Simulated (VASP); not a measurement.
# Run report: Si$_{3}$C, band-structure run

- system: Si$_{3}$C (4 atoms in the cell)
- method: Kohn-Sham DFT of a periodic cell, PBEsol, VASP PAW PBE potentials, recommended, no spin polarisation (VASP 6.6.1)

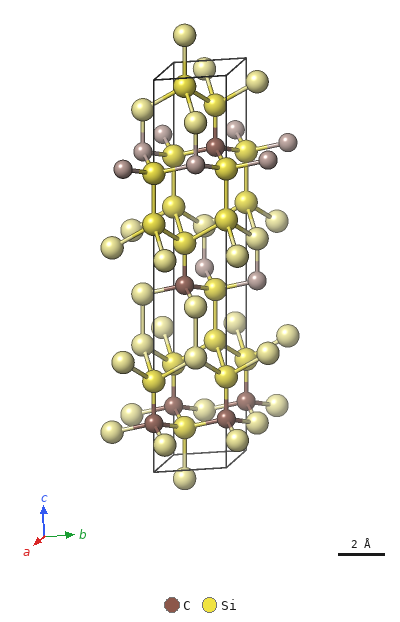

Figure 1. The input geometry (ball-and-stick view of the cell 3 times as large as that of the calculation, set on its symmetry axes, seen slightly off an axis; neighbours outside the cell are drawn fainter). An atom can appear more than once, as a periodic image.

INCAR:
```
SYSTEM = Si3C
  ALGO = Fast
  EDIFF = 1E-7
  ENCUT = 200
  GGA = PS
  ISIF = 2
  ISMEAR = 0
  LASPH = .True.
  LCHARG = .False.
  LREAL = .False.
  LWAVE = .False.
  NELM = 60
  PREC = Accurate
  SIGMA = 0.02
```

KPOINTS:
```
k-points
0
Gamma
  8 8 8
  0 0 0
```

KPOINTS_OPT:
```
path GLB1,BZGX,QFP1Z,LP
15
line-mode
reciprocal
 0.0000000000  0.0000000000  0.0000000000  G
 0.0000000000 -0.5000000000  0.0000000000  L

 0.0000000000 -0.5000000000  0.0000000000  L
 0.3750000000 -0.3125000000  0.1875000000  B1

 0.3125000000 -0.3125000000  0.5000000000  B
 0.0000000000  0.0000000000  0.5000000000  Z

 0.0000000000  0.0000000000  0.5000000000  Z
 0.0000000000  0.0000000000  0.0000000000  G

 0.0000000000  0.0000000000  0.0000000000  G
 0.3437500000 -0.3437500000  0.0000000000  X

 0.3437500000 -0.3125000000  0.3437500000  Q
 0.5000000000  0.0000000000  0.5000000000  F

 0.5000000000  0.0000000000  0.5000000000  F
 0.4687500000  0.0000000000  0.6562500000  P1

 0.4687500000  0.0000000000  0.6562500000  P1
 0.0000000000  0.0000000000  0.5000000000  Z

 0.0000000000 -0.5000000000  0.0000000000  L
 0.0000000000 -0.4687500000  0.3437500000  P
```

POSCAR:
```
Si3C                                    
1.0
   -0.0000000000     -2.3043892632     -2.3043892632
   -2.3043892632     -0.0000000000     -2.3043892632
    2.6156424690      2.6156424690     -4.9200317323
  C               Si            
     1     3
Direct
     0.8754257696228624    0.8754257696228624    0.3737226911314118
     0.3681262118667341    0.3681262118667341    0.8956213643997977
     0.7682510591059660    0.7682510591059660    0.6952468226821021
     0.2381969594044371    0.2381969594044371    0.2854091217866886
```

Hardware: 1 thread of Intel Xeon (Emerald Rapids), 360 GiB of memory available, shared host.

Command:
```bash
cat potpaw_PBE.64/C/POTCAR potpaw_PBE.64/Si/POTCAR > POTCAR
mpirun -np 1 vasp_std > vasp.out
```

OSZICAR:
```
N       E                     dE             d eps       ncg     rms          rms(c)
DAV:   1     0.737807342447E+01    0.73781E+01   -0.38138E+03  1584   0.531E+02
DAV:   2    -0.256929153086E+02   -0.33071E+02   -0.30763E+02  2120   0.114E+02
DAV:   3    -0.270431477744E+02   -0.13502E+01   -0.13390E+01  2048   0.232E+01
DAV:   4    -0.270564424437E+02   -0.13295E-01   -0.13284E-01  1936   0.255E+00
DAV:   5    -0.270566445030E+02   -0.20206E-03   -0.20196E-03  2032   0.270E-01    0.108E+01
RMM:   6    -0.258998271946E+02    0.11568E+01   -0.18644E+00  1590   0.714E+00    0.610E+00
RMM:   7    -0.257431102180E+02    0.15672E+00   -0.12134E+00  1689   0.579E+00    0.180E+00
RMM:   8    -0.257163300106E+02    0.26780E-01   -0.14334E-01  1699   0.252E+00    0.511E-01
RMM:   9    -0.257156438777E+02    0.68613E-03   -0.17654E-02  1919   0.891E-01    0.153E-01
RMM:  10    -0.257156542165E+02   -0.10339E-04   -0.36411E-03  1874   0.362E-01    0.120E-01
RMM:  11    -0.257155292016E+02    0.12501E-03   -0.54123E-04  1869   0.154E-01    0.433E-02
RMM:  12    -0.257155405196E+02   -0.11318E-04   -0.21234E-04  1893   0.879E-02    0.167E-02
RMM:  13    -0.257155321083E+02    0.84113E-05   -0.35791E-05  1912   0.362E-02    0.764E-03
RMM:  14    -0.257155332037E+02   -0.10954E-05   -0.15524E-05  1945   0.209E-02    0.338E-03
RMM:  15    -0.257155328069E+02    0.39682E-06   -0.22154E-06  1818   0.959E-03    0.950E-04
RMM:  16    -0.257155328712E+02   -0.64308E-07   -0.50451E-07  1574   0.366E-03
   1 F= -.25715533E+02 E0= -.25715417E+02  d E =-.232637E-03
       N       E                     dE             ncg
DAV:   1     0.501192918140E+04   -0.82466E+04     1580
DAV:   2     0.273394727306E+04   -0.22780E+04     2236
DAV:   3     0.263843226763E+04   -0.95515E+02     2056
DAV:   4     0.263701086822E+04   -0.14214E+01     2008
DAV:   5     0.263697892697E+04   -0.31941E-01     2096
DAV:   6     0.263697833654E+04   -0.59043E-03     1996
DAV:   7     0.263697831516E+04   -0.21388E-04     2080
DAV:   8     0.263697831456E+04   -0.59488E-06     1520
DAV:   9     0.263697831451E+04   -0.49670E-07     1496
       N       E                     dE             ncg
DAV:   1     0.425301820396E+04   -0.17558E+05     1568
DAV:   2     0.226631767922E+04   -0.19867E+04     2060
DAV:   3     0.218477251048E+04   -0.81545E+02     1944
DAV:   4     0.218380350997E+04   -0.96900E+00     1856
DAV:   5     0.218377612079E+04   -0.27389E-01     2012
DAV:   6     0.218377572984E+04   -0.39095E-03     1956
DAV:   7     0.218377571862E+04   -0.11224E-04     2004
DAV:   8     0.218377571829E+04   -0.32947E-06     1488
DAV:   9     0.218377571827E+04   -0.22408E-07     1364
       N       E                     dE             ncg
DAV:   1     0.207425676167E+05   -0.15493E+04      120
DAV:   2     0.206048177342E+05   -0.13775E+03      148
DAV:   3     0.205993562514E+05   -0.54615E+01      144
DAV:   4     0.205992948914E+05   -0.61360E-01      136
DAV:   5     0.205992936950E+05   -0.11965E-02      156
DAV:   6     0.205992936761E+05   -0.18848E-04      156
DAV:   7     0.205992936754E+05   -0.72736E-06      140
DAV:   8     0.205992936754E+05   -0.34961E-07      144
```

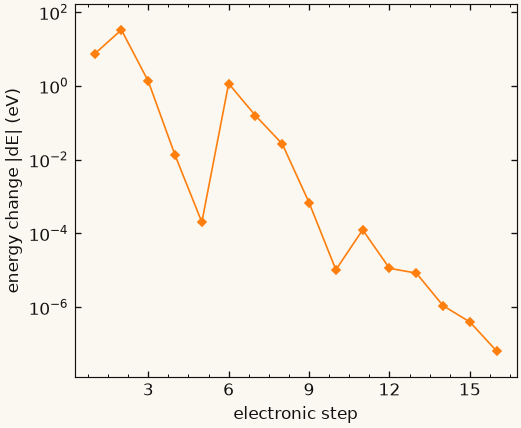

Figure 2. Convergence of the self-consistent field: energy change |dE| against the electronic step. It takes 16 electronic steps. The density is held fixed in the first few steps, and dE rises again when its update begins.

Parts of OUTCAR:
```
SYSTEM = Si3C
   EDIFF = 1E-7
   ENCUT = 200
   GGA = PS
   ISIF = 2
   ISMEAR = 0
   LASPH = .True.
   LREAL = .False.
   NELM = 60
   PREC = Accurate

 ion  position               nearest neighbor table
   1  0.875  0.875  0.374-   3 1.88   4 1.95   4 1.95   4 1.95
   2  0.368  0.368  0.896-   3 2.22   3 2.22   3 2.22   4 2.28
   3  0.768  0.768  0.695-   1 1.88   2 2.22   2 2.22   2 2.22   4 3.05   4 3.05   4 3.05
   4  0.238  0.238  0.285-   1 1.95   1 1.95   1 1.95   2 2.28   3 3.05   3 3.05   3 3.05

  LATTYP: Found a trigonal (rhomboedric) cell.
 ALAT       =     6.1554758791
 COS(alpha) =     0.8598515114

  Lattice vectors:

 A1 = (   2.6156424690,   4.9200317322,  -2.6156424691)
 A2 = (   4.9200317322,   2.6156424690,  -2.6156424691)
 A3 = (   2.6156424690,   2.6156424690,  -4.9200317323)

Analysis of symmetry for initial positions (statically):
=====================================================================
 Subroutine PRICEL returns:
 Original cell was already a primitive cell.

 Routine SETGRP: Setting up the symmetry group for a
 trigonal (rhombohedral) supercell.

 Subroutine GETGRP returns: Found  6 space group operations
 (whereof  6 operations were pure point group operations)
 out of a pool of 12 trial point group operations.

The static configuration has the point symmetry C_3v.

Analysis of symmetry for dynamics (positions and initial velocities):
=====================================================================
 Subroutine PRICEL returns:
 Original cell was already a primitive cell.

 Routine SETGRP: Setting up the symmetry group for a
 trigonal (rhombohedral) supercell.

 Subroutine GETGRP returns: Found  6 space group operations
 (whereof  6 operations were pure point group operations)
 out of a pool of 12 trial point group operations.

The dynamic configuration has the point symmetry C_3v.

 Subroutine INISYM returns: Found  6 space group operations
 (whereof  6 operations are pure point group operations),
 and found     1 'primitive' translations

----------------------------------------------------------------------------------------

                                     Primitive cell

  volume of cell :      53.9056

  direct lattice vectors                    reciprocal lattice vectors
     0.000000000 -2.304389263 -2.304389263     0.111815024 -0.322139437 -0.111815024
    -2.304389263  0.000000000 -2.304389263    -0.322139437  0.111815024 -0.111815024
     2.615642469  2.615642469 -4.920031732     0.098509389  0.098509389 -0.098509389

  length of vectors
     3.258898549  3.258898549  6.155475879     0.358857933  0.358857933  0.170623266

  position of ions in fractional coordinates (direct lattice)
     0.875425770  0.875425770  0.373722691
     0.368126212  0.368126212  0.895621364
     0.768251059  0.768251059  0.695246823
     0.238196959  0.238196959  0.285409122

  ion indices of the primitive-cell ions
   primitive index   ion index
                 1           1
                 2           2
                 3           3
                 4           4

----------------------------------------------------------------------------------------

 KPOINTS: k-points

Automatic generation of k-mesh.
 Grid dimensions read from file:
 generate k-points for:    8    8    8

 Generating k-lattice:

  Cartesian coordinates                     Fractional coordinates (reciprocal lattice)
     0.013976878 -0.040267430 -0.013976878     0.125000000  0.000000000  0.000000000
    -0.040267430  0.013976878 -0.013976878     0.000000000  0.125000000  0.000000000
     0.012313674  0.012313674 -0.012313674     0.000000000  0.000000000  0.125000000

  Length of vectors
     0.044857242  0.044857242  0.021327908

  Shift w.r.t. Gamma in fractional coordinates (k-lattice)
     0.000000000  0.000000000  0.000000000

 Subroutine IBZKPT returns following result:
 ===========================================

 Found     65 irreducible k-points:

 Following reciprocal coordinates:
            Coordinates               Weight
  0.000000  0.000000  0.000000      1.000000
  0.125000  0.000000  0.000000      6.000000
  0.250000  0.000000  0.000000      6.000000
  0.375000  0.000000 -0.000000      6.000000
  0.500000  0.000000  0.000000      3.000000
  0.125000  0.125000 -0.000000      6.000000
  0.250000  0.125000 -0.000000     12.000000
  0.375000  0.125000  0.000000     12.000000
  0.500000  0.125000 -0.000000     12.000000
 -0.375000  0.125000 -0.000000     12.000000
 -0.250000  0.125000 -0.000000     12.000000
 -0.125000  0.125000  0.000000      6.000000
  0.250000  0.250000 -0.000000      6.000000
  0.375000  0.250000 -0.000000     12.000000
  0.500000  0.250000 -0.000000     12.000000
 -0.375000  0.250000 -0.000000     12.000000
 -0.250000  0.250000  0.000000      6.000000
  0.375000  0.375000  0.000000      6.000000
  0.500000  0.375000 -0.000000     12.000000
 -0.375000  0.375000  0.000000      6.000000
  0.500000  0.500000 -0.000000      3.000000
  0.000000  0.000000  0.125000      2.000000
  0.250000  0.000000  0.125000      6.000000
  0.375000  0.000000  0.125000      6.000000
 [... further k-points ...]
   k-points           NKPTS =     65   k-points in BZ     NKDIM =     65   number of bands    NBANDS=     12
   number of dos      NEDOS =    301   number of ions     NIONS =      4
   total plane-waves  NPLWV =   7168
   dimension x,y,z NGX =    16 NGY =   16 NGZ =   28
   dimension x,y,z NGXF=    32 NGYF=   32 NGZF=   56
   ions per type =               1   3
   NGX,Y,Z   is equivalent  to a cutoff of   8.16,  8.16,  7.56 a.u.
   NGXF,Y,Z  is equivalent  to a cutoff of  16.32, 16.32, 15.12 a.u.
 SYSTEM =  Si3C
   PREC   = accura    normal or accurate (medium, high low for compatibility)
   ISTART =      0    job   : 0-new  1-cont  2-samecut
   ICHARG =      2    charge: 1-file 2-atom 10-const
   ISPIN  =      1    spin polarized calculation?
   LNONCOLLINEAR =      F non collinear calculations
   LSORBIT =      F    spin-orbit coupling
   LASPH  =      T    aspherical Exc in radial PAW
   ENCUT  =  200.0 eV  14.70 Ry    3.83 a.u.   3.76  3.76  7.10*2*pi/ulx,y,z
   NELM   =     60;   NELMIN=  2; NELMDL= -5     # of ELM steps
   EDIFF  = 0.1E-06   stopping-criterion for ELM
   LREAL  =      F    real-space projection
   EDIFFG = 0.1E-05   stopping-criterion for IOM
   NSW    =      0    number of steps for IOM
   IBRION =     -1    ionic relax: 0-MD 1-quasi-New 2-CG
   NFREE  =      0    steps in history (QN), initial steepest desc. (CG)
   ISIF   =      2    stress and relaxation
   ISYM   =      2    0-nonsym 1-usesym 2-fastsym
   POTIM  = 0.5000    time-step for ionic-motion
   TEBEG  =    0.0;   TEEND  =   0.0 temperature during run
   PSTRESS=    0.0 pullay stress
   NELECT =      16.0000    total number of electrons
   NUPDOWN=      -1.0000    fix difference up-down
   EMIN   =  10.00;   EMAX   =-10.00  energy-range for DOS
   EFERMI =   0.00;   METHOD = LEGACY
   ISMEAR =     0;   SIGMA  =   0.02  broadening in eV -4-tet -1-fermi 0-gaus
   EFERMI_NEDOS =   21; number of points for ismear=-14 and -15
   IALGO  =     68    algorithm
   IMIX   =      4    mixing-type and parameters
     AMIX     =   0.40;   BMIX     =  1.00
     AMIX_MAG =   1.60;   BMIX_MAG =  1.00
  volume/ion in A,a.u.               =      13.48        90.94
  Fermi-wavevector in a.u.,A,eV,Ry     =   1.092036  2.063648 16.225516  1.192542
  Thomas-Fermi vector in A             =   2.228293
   LORBIT       =      0    0 simple, 1 ext, 2 COOP (PROOUT), +10 PAW based schemes
   GGA     = PS    functional components
   LHFCALC =     F    Hartree Fock is set to
   AEXX    =    0.0000 exact exchange contribution
   IVDW    =     0    specifies the selected vdW correction
   LEPSILON=     F    determine dielectric tensor
   LRPA    =     F    only Hartree local field effects (RPA)
 non-spin polarized calculation
 RMM-DIIS sequential band-by-band and
 Gauss-broadening in eV      SIGMA  =   0.02
  energy-cutoff  :      200.00
  volume of cell :       53.91
 maximum number of plane-waves:       362
   NGX =  7   NGY =  7   NGZ = 15

 number of electron      15.9999998 magnetization

 Free energy of the ion-electron system (eV)
  ---------------------------------------------------
  ext. energy  EPLUGINS =         0.00000000
  ---------------------------------------------------
  free energy    TOTEN  =       -25.71553287 eV

  energy without entropy =      -25.71530023  energy(sigma->0) =      -25.71541655

 E-fermi :   8.9459     XC(G=0): -10.8552

 val. band max:        8.9348897985   @ k =   0.2500   0.2500  -0.0000
 cond. band min:       8.9498460232   @ k =  -0.2500  -0.2500   0.2500
 fundamental gap:      0.0149562247
 Fermi energy:         8.9459473263

 k-point     1 :       0.0000    0.0000    0.0000
  band No.  band energies     occupation
      1      -7.1370      2.00000
      2      -3.2435      2.00000
      3      -0.7663      2.00000
      4       5.7816      2.00000
      5       5.7816      2.00000
      6       7.1380      2.00000
      7       9.2825      0.00000
      8      10.5364      0.00000
      9      10.5364      0.00000
     10      11.6501      0.00000
     11      12.8235      0.00000
     12      12.8235      0.00000

 k-point     2 :       0.1250    0.0000    0.0000
  band No.  band energies     occupation
      1      -6.9041      2.00000
      2      -3.0149      2.00000
      3      -0.5110      2.00000
      4       4.5315      2.00000
      5       5.4877      2.00000
      6       6.9640      2.00000
      7       8.6747      2.00000
      8       9.7491      0.00000
      9      10.0342      0.00000
     10      11.7527      0.00000
     11      12.6913      0.00000
     12      13.2281      0.00000

 k-point     3 :       0.2500    0.0000    0.0000
  band No.  band energies     occupation
      1      -6.2326      2.00000
      2      -2.3506      2.00000
      3       0.1298      2.00000
      4       2.4902      2.00000
      5       4.8895      2.00000
      6       5.7435      2.00000
      7       6.5460      2.00000
      8       8.6682      2.00000
      9      10.3594      0.00000
     10      10.9528      0.00000
     11      12.6540      0.00000
     12      13.4514      0.00000

 k-point     4 :       0.3750    0.0000   -0.0000
  band No.  band energies     occupation
      1      -5.2577      2.00000
      2      -1.4995      2.00000
      3       0.0407      2.00000
      4       1.9952      2.00000
      5       3.3384      2.00000
      6       4.4129      2.00000
      7       5.2682      2.00000
      8       7.9535      2.00000
      9       9.9192      0.00000
     10      10.7929      0.00000
     11      12.0214      0.00000
     12      13.4733      0.00000

 k-point     5 :       0.5000    0.0000    0.0000
  band No.  band energies     occupation
      1      -4.6104      2.00000
      2      -1.6143      2.00000
      3       0.3447      2.00000
      4       1.6461      2.00000
      5       3.2232      2.00000
      6       3.9913      2.00000
      7       4.2539      2.00000
      8       7.7094      2.00000
      9       9.7101      0.00000
     10      10.8681      0.00000
     11      11.5088      0.00000
     12      13.8803      0.00000

 [... the levels of 18 k-points are left out ...]

 k-point    24 :       0.3750    0.0000    0.1250
  band No.  band energies     occupation
      1      -5.2769      2.00000
      2      -1.2624      2.00000
      3      -0.0835      2.00000
      4       1.7071      2.00000
      5       3.1527      2.00000
      6       4.4009      2.00000
      7       5.9313      2.00000
      8       8.0532      2.00000
      9       9.6651      0.00000
     10      11.1897      0.00000
     11      12.2680      0.00000
     12      12.6782      0.00000

 [... further k-points ...]

------------------------ aborting loop because EDIFF is reached ----------------------------------------

  FORCE on cell =-STRESS in cart. coord.  units (eV):
  Direction    XX          YY          ZZ          XY          YZ          ZX
  --------------------------------------------------------------------------------------
  -------------------------------------------------------------------------------------
  Total       -0.4407310     -0.4407310     -0.4407310      0.2704342     -0.2704342     -0.2704342
  in kB      -13.0993611    -13.0993611    -13.0993611      8.0378180     -8.0378180     -8.0378180
  external PRESSURE =     -13.0993611 kB  Pullay stress =       0.0000000 kB

 VOLUME and BASIS-vectors are now :
 -----------------------------------------------------------------------------
  energy-cutoff  :      200.00
  volume of cell :       53.91
      direct lattice vectors                 reciprocal lattice vectors
     0.000000000 -2.304389263 -2.304389263     0.111815024 -0.322139437 -0.111815024
    -2.304389263  0.000000000 -2.304389263    -0.322139437  0.111815024 -0.111815024
     2.615642469  2.615642469 -4.920031732     0.098509389  0.098509389 -0.098509389

 POSITION                                       TOTAL-FORCE (eV/Angst)
 -----------------------------------------------------------------------------------
     -1.03980     -1.03980     -5.87337        -0.000610     -0.000610      0.000610
      1.49432      1.49432     -6.10310         0.003774      0.003774     -0.003774
      0.04817      0.04817     -6.96134         0.012471      0.012471     -0.012471
      0.19763      0.19763     -2.50202        -0.015636     -0.015636      0.015636
 -----------------------------------------------------------------------------------
    total drift:                               -0.000086     -0.000086      0.000086

  FREE ENERGIE OF THE ION-ELECTRON SYSTEM (eV)
  ---------------------------------------------------
  free  energy   TOTEN  =       -25.7155328712 eV

  energy  without entropy=      -25.7153002341  energy(sigma->0) =      -25.71541655
```

CONTCAR:
```
Si3C
   1.00000000000000
     0.0000000000000000   -2.3043892632000000   -2.3043892632000000
    -2.3043892632000000    0.0000000000000000   -2.3043892632000000
     2.6156424690000000    2.6156424690000000   -4.9200317323000000
  C               Si
     1     3
Direct
     0.8754257696228649    0.8754257696228649    0.3737226911314124
     0.3681262118667377    0.3681262118667377    0.8956213643998012
     0.7682510591059639    0.7682510591059639    0.6952468226821011
     0.2381969594044406    0.2381969594044406    0.2854091217866852

  0.00000000E+00  0.00000000E+00  0.00000000E+00
  0.00000000E+00  0.00000000E+00  0.00000000E+00
  0.00000000E+00  0.00000000E+00  0.00000000E+00
  0.00000000E+00  0.00000000E+00  0.00000000E+00
```

Summary:

| quantity | value |
| --- | --- |
| outcome | converged |
| space group (tolerance 0.01 Å) | R3m (160) |
| electrons treated | 16 |
| free energy | −25.7155 eV |
| gap on the k-point mesh | none (metallic) |
| gap on the band path | 0.00 eV |
| pressure | −1.31 GPa |
| largest force (length of the vector) | 0.027 eV/Å |
| wall time | 12 s |
| peak memory | 0.13 GiB |

Refining the calculation:

A setting needs another look in the VASP run above. ENCUT = 200 eV lies below the default cutoff (ENMAX) of the C potential. An incomplete basis shows most in the stress, where it acts as a false pressure (Pulay stress), and so also in a relaxed cell. The usual choice for stresses is about 1.3 times the largest ENMAX.

So the calculation was run again with this line in the INCAR, all else as before:

```
ENCUT = 520
```

|  | first run | second run |
| --- | --- | --- |
| pressure (GPa) | -1.31 | 8.47 |
| largest force on an atom (eV/Å) | 0.027 | 0.147 |

With the change the pressure rises by 9.78 GPa and the largest force rises by 0.120 eV/Å. As far as this setting goes, the second run's values are the better ones. The other settings and the input cell are as before, and weren't tested.

Both runs used VASP 6.6.1, the later one in a build with local bug fixes that don't change this comparison. The second took 76 s on one core of an Intel Xeon Platinum 8259CL, on a shared host.
